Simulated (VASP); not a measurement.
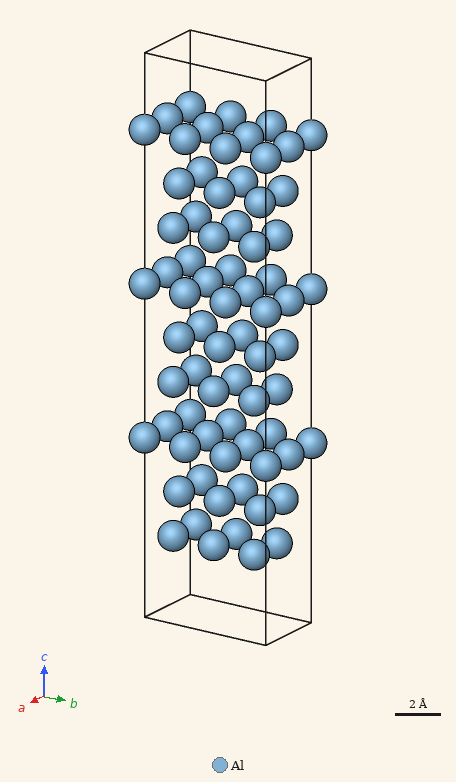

**Figure 1.** The structure as given in the input (spheres-only view of the 2 × 3 repeat of the cell, with the vacuum cut short, seen slightly off an axis).

## Workfunction calculation, with input and output: Al (part 1 of 2)

- system: Al (slab, 9 atoms in the cell)
- method: Kohn-Sham DFT of a periodic cell, LDA, VASP PAW LDA potentials, recommended, no spin polarisation (VASP 6.6.1)

### INCAR
```
SYSTEM = Al
PREC     = Accurate       ! precision mode
ENCUT    = 520            ! plane-wave cutoff, eV
EDIFF    = 1E-6           ! SCF threshold, eV
ISMEAR   = 0              ! smearing method
SIGMA    = 0.1            ! smearing width, eV
LREAL    = .False.        ! projectors in reciprocal space
LASPH    = .True.         ! aspherical terms in the spheres
NELM     = 80             ! most SCF steps
ALGO     = Normal         ! electronic algorithm
ISIF     = 2              ! what is computed and relaxed
LWAVE    = .False.        ! write WAVECAR
LCHARG   = .True.         ! write CHGCAR
GGA      = CA             ! functional
LELF     = .True.         ! ELF
LVHAR    = .True.       
LVACPOTAV= .True.
```

### KPOINTS
```
Automatic mesh
0
Gamma
  16 16 1
  0 0 0
```

### POSCAR
```
Al
1.0
    2.8609540367      0.0000000000      0.0000000000
    1.4304770183      2.4776588748      0.0000000000
    0.0000000000      0.0000000000     32.6876735131
Al
9
Direct
    0.3333333333      0.3333333333      0.2141480028
    0.6666666667      0.6666666667      0.2856110021
    0.0000000000      0.0000000000      0.3570740014
    0.3333333333      0.3333333333      0.4285370007
    0.6666666667      0.6666666667      0.5000000000
    0.0000000000      0.0000000000      0.5714629993
    0.3333333333      0.3333333333      0.6429259986
    0.6666666667      0.6666666667      0.7143889979
    0.0000000000      0.0000000000      0.7858519972
```

Machine: 1 thread of Intel Xeon (Granite Rapids), 128 GiB of memory available, shared host.

Run as:
```bash
cat potpaw_LDA.64/Al/POTCAR > POTCAR
mpirun -np 1 vasp_std > vasp.out
```

### OSZICAR
```
N       E                     dE             d eps       ncg     rms          rms(c)
DAV:   1     0.673192913676E+02    0.67319E+02   -0.90655E+03  1080   0.111E+03
DAV:   2    -0.314082166013E+02   -0.98728E+02   -0.95105E+02  1436   0.163E+02
DAV:   3    -0.373669141675E+02   -0.59587E+01   -0.56251E+01  1594   0.352E+01
DAV:   4    -0.376601656294E+02   -0.29325E+00   -0.25680E+00  1710   0.738E+00
DAV:   5    -0.376852831818E+02   -0.25118E-01   -0.23273E-01  1648   0.128E+00    0.427E+00
DAV:   6    -0.397643000402E+02   -0.20790E+01   -0.33676E+01  1534   0.206E+01    0.454E+00
DAV:   7    -0.368831648786E+02    0.28811E+01   -0.29984E+01  1618   0.205E+01    0.236E+00
DAV:   8    -0.368991228696E+02   -0.15958E-01   -0.35648E+00  1344   0.695E+00    0.935E-01
DAV:   9    -0.368237067623E+02    0.75416E-01   -0.49006E-01  1418   0.311E+00    0.415E-01
DAV:  10    -0.368230984646E+02    0.60830E-03   -0.45076E-02  1506   0.106E+00    0.329E-01
DAV:  11    -0.368222127882E+02    0.88568E-03   -0.39459E-03  1546   0.317E-01    0.183E-01
DAV:  12    -0.368205727779E+02    0.16400E-02   -0.28702E-03  1392   0.186E-01    0.948E-02
DAV:  13    -0.368202156087E+02    0.35717E-03   -0.10438E-03  1382   0.142E-01    0.408E-02
DAV:  14    -0.368203089203E+02   -0.93312E-04   -0.48588E-04  1414   0.897E-02    0.156E-02
DAV:  15    -0.368204171387E+02   -0.10822E-03   -0.21943E-04  1378   0.537E-02    0.239E-02
DAV:  16    -0.368206018453E+02   -0.18471E-03   -0.38306E-05  1268   0.209E-02    0.130E-02
DAV:  17    -0.368206387475E+02   -0.36902E-04   -0.57178E-05  1356   0.289E-02    0.810E-03
DAV:  18    -0.368208035558E+02   -0.16481E-03   -0.16937E-05  1218   0.135E-02    0.658E-03
DAV:  19    -0.368208689102E+02   -0.65354E-04   -0.62182E-06   996   0.892E-03    0.271E-03
DAV:  20    -0.368208994183E+02   -0.30508E-04   -0.27622E-06   796   0.495E-03    0.102E-03
DAV:  21    -0.368209074717E+02   -0.80534E-05   -0.73590E-07   778   0.331E-03    0.527E-04
DAV:  22    -0.368209088365E+02   -0.13648E-05   -0.34760E-07   702   0.243E-03    0.164E-04
DAV:  23    -0.368209090689E+02   -0.23239E-06   -0.62092E-08   704   0.139E-03
   1 F= -.36820909E+02 E0= -.36814392E+02  d E =-.130344E-01
```

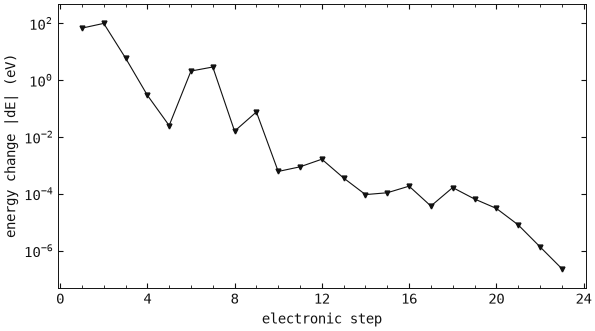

**Figure 2.** Convergence of the self-consistent field: energy change |dE| against the electronic step. It takes 23 electronic steps. The density is held fixed in the first few steps, and dE rises again when its update begins.

### Parts of OUTCAR
```
SYSTEM = Al
   PREC = Accurate
   ENCUT = 520
   EDIFF = 1E-6
   ISMEAR = 0
   LREAL = .False.
   LASPH = .True.
   NELM = 80
   ISIF = 2
   GGA = CA

 ion  position               nearest neighbor table
   1  0.333  0.333  0.214-   2 2.86   2 2.86   2 2.86
   2  0.667  0.667  0.286-   1 2.86   3 2.86   1 2.86   3 2.86   3 2.86   1 2.86
   3  0.000  0.000  0.357-   4 2.86   2 2.86   4 2.86   2 2.86   4 2.86   2 2.86
   4  0.333  0.333  0.429-   5 2.86   3 2.86   5 2.86   3 2.86   3 2.86   5 2.86
   5  0.667  0.667  0.500-   4 2.86   6 2.86   4 2.86   6 2.86   6 2.86   4 2.86
   6  0.000  0.000  0.571-   7 2.86   5 2.86   7 2.86   5 2.86   7 2.86   5 2.86
   7  0.333  0.333  0.643-   8 2.86   6 2.86   8 2.86   6 2.86   6 2.86   8 2.86
   8  0.667  0.667  0.714-   7 2.86   9 2.86   7 2.86   9 2.86   9 2.86   7 2.86
   9  0.000  0.000  0.786-   8 2.86   8 2.86   8 2.86

  LATTYP: Found a hexagonal cell.
 ALAT       =     2.8609540366
 C/A-ratio  =    11.4254451817

  Lattice vectors:

 A1 = (  -1.4304770183,  -2.4776588748,   0.0000000000)
 A2 = (   2.8609540367,   0.0000000000,   0.0000000000)
 A3 = (   0.0000000000,   0.0000000000,  32.6876735131)

Analysis of symmetry for initial positions (statically):
=====================================================================
 Subroutine PRICEL returns:
 Original cell was already a primitive cell.

 Routine SETGRP: Setting up the symmetry group for a
 hexagonal supercell.

 Subroutine GETGRP returns: Found 12 space group operations
 (whereof  6 operations were pure point group operations)
 out of a pool of 24 trial point group operations.

The static configuration has the point symmetry C_3v.
 The point group associated with its full space group is D_3d.

Analysis of symmetry for dynamics (positions and initial velocities):
=====================================================================
 Subroutine PRICEL returns:
 Original cell was already a primitive cell.

 Routine SETGRP: Setting up the symmetry group for a
 hexagonal supercell.

 Subroutine GETGRP returns: Found 12 space group operations
 (whereof  6 operations were pure point group operations)
 out of a pool of 24 trial point group operations.

The dynamic configuration has the point symmetry C_3v.
 The point group associated with its full space group is D_3d.

 Subroutine INISYM returns: Found 12 space group operations
 (whereof  6 operations are pure point group operations),
 and found     1 'primitive' translations

----------------------------------------------------------------------------------------

                                     Primitive cell

  volume of cell :     231.7055

  direct lattice vectors                    reciprocal lattice vectors
     2.860954037  0.000000000  0.000000000     0.349533752 -0.201803406  0.000000000
     1.430477018  2.477658875  0.000000000     0.000000000  0.403606812  0.000000000
     0.000000000  0.000000000 32.687673513     0.000000000  0.000000000  0.030592572

  length of vectors
     2.860954037  2.860954037 32.687673513     0.403606812  0.403606812  0.030592572

  position of ions in fractional coordinates (direct lattice)
     0.333333333  0.333333333  0.214148003
     0.666666667  0.666666667  0.285611002
     0.000000000  0.000000000  0.357074001
     0.333333333  0.333333333  0.428537001
     0.666666667  0.666666667  0.500000000
     0.000000000  0.000000000  0.571462999
     0.333333333  0.333333333  0.642925999
     0.666666667  0.666666667  0.714388998
     0.000000000  0.000000000  0.785851997

  ion indices of the primitive-cell ions
   primitive index   ion index
                 1           1
                 2           2
                 3           3
                 4           4
                 5           5
                 6           6
                 7           7
                 8           8
                 9           9

----------------------------------------------------------------------------------------

 KPOINTS: Automatic mesh

Automatic generation of k-mesh.
 Grid dimensions read from file:
 generate k-points for:   16   16    1

 Generating k-lattice:

  Cartesian coordinates                     Fractional coordinates (reciprocal lattice)
     0.021845860 -0.012612713  0.000000000     0.062500000  0.000000000  0.000000000
     0.000000000  0.025225426  0.000000000     0.000000000  0.062500000  0.000000000
     0.000000000  0.000000000  0.030592572     0.000000000  0.000000000  1.000000000

  Length of vectors
     0.025225426  0.025225426  0.030592572

  Shift w.r.t. Gamma in fractional coordinates (k-lattice)
     0.000000000  0.000000000  0.000000000

 Subroutine IBZKPT returns following result:
 ===========================================

 Found     30 irreducible k-points:

 Following reciprocal coordinates:
            Coordinates               Weight
  0.000000  0.000000  0.000000      1.000000
  0.062500  0.000000  0.000000      6.000000
  0.125000  0.000000  0.000000      6.000000
  0.187500  0.000000  0.000000      6.000000
  0.250000  0.000000  0.000000      6.000000
  0.312500  0.000000  0.000000      6.000000
  0.375000  0.000000  0.000000      6.000000
  0.437500  0.000000  0.000000      6.000000
  0.500000  0.000000  0.000000      3.000000
  0.125000  0.062500  0.000000      6.000000
  0.187500  0.062500  0.000000     12.000000
  0.250000  0.062500  0.000000     12.000000
  0.312500  0.062500  0.000000     12.000000
  0.375000  0.062500  0.000000     12.000000
  0.437500  0.062500  0.000000     12.000000
  0.500000  0.062500  0.000000     12.000000
  0.250000  0.125000  0.000000      6.000000
  0.312500  0.125000  0.000000     12.000000
  0.375000  0.125000  0.000000     12.000000
  0.437500  0.125000  0.000000     12.000000
  0.500000  0.125000  0.000000     12.000000
 -0.437500  0.125000  0.000000      6.000000
  0.375000  0.187500  0.000000      6.000000
  0.437500  0.187500  0.000000     12.000000
 [... further k-points ...]
```

The VASP run behind this needed 2.2 min (wall time) on one MPI rank of Intel Xeon 6975P-C (Granite Rapids). The machine was shared with other jobs.

Refining the calculation:

The output of the VASP run above holds a warning:

```
Your highest band is occupied at some k-points! Unless you are
performing a calculation for an insulator or semiconductor, without
unoccupied bands, you have included TOO FEW BANDS!! Please increase
the parameter NBANDS in file INCAR to ensure that the highest band
is unoccupied at all k-points. It is always recommended to include
a few unoccupied bands to accelerate the convergence of
molecular-dynamics runs (even for insulators or semiconductors),
since the presence of unoccupied bands improves wavefunction
prediction and helps to suppress 'band-crossings'.
```

With 18 bands the highest one wasn't always empty. A run without an empty band can't tell whether further states should be occupied, and if they should, its results are off.

The run was repeated with this line in the INCAR, all else as before:

```
NBANDS = 26
```

The warning no longer appears.

|  | first run | second run |
| --- | --- | --- |
| energy per atom, σ → 0 (eV) | -4.0905 | -4.0905 |

Here the values hardly move, which could only be known by checking.

Both runs used VASP 6.6.1, the later one in a build with local bug fixes. The second took 252 s on one core of an Intel Xeon 6975P-C, on a shared host.
